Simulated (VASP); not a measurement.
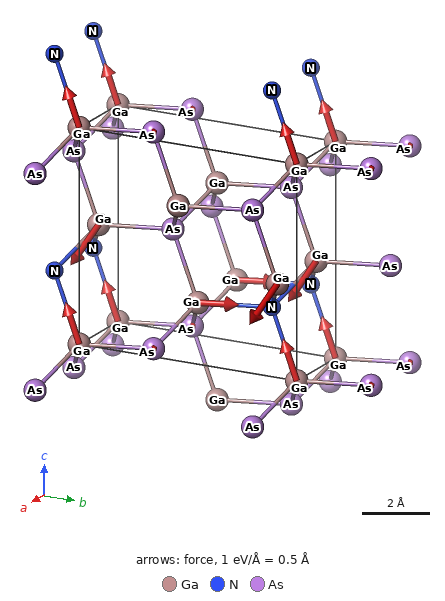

Starting geometry of a crystal of Ga4As3N (a generated structure, set up in Cm) with the computed forces as red arrows. Style: ball-and-stick. Shown: the cell of the calculation, slightly off an axis.

The run lets cell and atoms move.

All numbers below come from VASP 6.6.1, Kohn-Sham DFT of a periodic cell, LDA, VASP PAW LDA potentials, recommended.

The input:
```
  PREC = Accurate
  ENCUT = 300
  EDIFF = 1E-6
  ISMEAR = 0
  SIGMA = 0.02
  LREAL = False
  LASPH = True
  NELM = 80
  ALGO = Fast
  ISIF = 3
  LWAVE = False
  LCHARG = False
  IBRION = 2
  NSW = 60
  EDIFFG = -0.01
  KPAR = 2
```

Launched with:
```bash
cat potpaw_LDA.64/Ga_d/POTCAR potpaw_LDA.64/N/POTCAR potpaw_LDA.64/As/POTCAR > POTCAR
mpirun -np 2 vasp_std > vasp.out
```

Q: What follows when this structure is relaxed?

A: It isn't relaxed: the largest force vector, on a Ga atom, is 3.17 eV/Å. The atoms end up moving mostly along the starting forces (cosine between the two patterns 0.94). The largest move relative to the cell is that of a Ga atom, 0.38 Å roughly along [1 2 0]. Largest moves by element: Ga 0.38 Å, As 0.14 Å, N 0.03 Å. The volume changes by −8.3 %, with a 3.846 → 3.776 Å (−1.8 %), b 6.662 → 6.480 Å (−2.7 %), c 6.662 → 6.415 Å (−3.7 %), α 99.6° → 100.3°, γ 106.8° → 106.9°. Near-neighbour distances that change, for instance: Ga–N 2.355 → 1.926 Å, Ga–N 2.355 → 1.963 Å, Ga–N 2.355 → 2.121 Å, As–Ga 2.355 → 2.486 Å. Among the angles between lasting bonds that change: N–Ga–N 109.5° → 125.7°, Ga–N–Ga 109.5° → 125.7°, As–Ga–As 109.5° → 95.4°. The space group stays Cm (No. 8). Over 26 geometry steps the energy falls by 256 meV per atom. The largest force component goes from 3.2 to 0.0069 eV/Å. Pressure: −4.25 GPa at the start and −0.03 GPa at the end.

Cost: the LDA cell relaxation behind this (8 atoms in its input) needed 4.1 min of wall time on 2 MPI ranks of Intel Xeon Platinum 8488C (Sapphire Rapids). The host was shared with other jobs, which can slow a run.

Refining the calculation:

A setting needs another look in the VASP run above. ENCUT = 300 eV lies below the default cutoff (ENMAX) of the N potential. An incomplete basis shows most in the stress, where it acts as a false pressure (Pulay stress), and so also in a relaxed cell. The usual choice for stresses is about 1.3 times the largest ENMAX.

The run was repeated with this line in the INCAR, all else as before:

```
ENCUT = 520
```

|  | first run | second run |
| --- | --- | --- |
| relaxed volume per atom (Å³) | 18.44 | 18.90 |
| relaxed length of the first cell vector (Å) | 3.776 | 3.808 |
| relaxed length of the second cell vector (Å) | 6.480 | 6.530 |
| relaxed length of the third cell vector (Å) | 6.415 | 6.470 |

With the change the relaxed volume per atom grows by 0.46 Å³ (2.5 %). As far as this setting goes, the second run's values are the better ones. The other settings and the input cell are as before, and weren't tested.

Both runs used VASP 6.6.1, the later one in a build with local bug fixes that don't change this comparison. The second took 16 min on one core of an Intel Xeon 6975P-C, on a shared host.
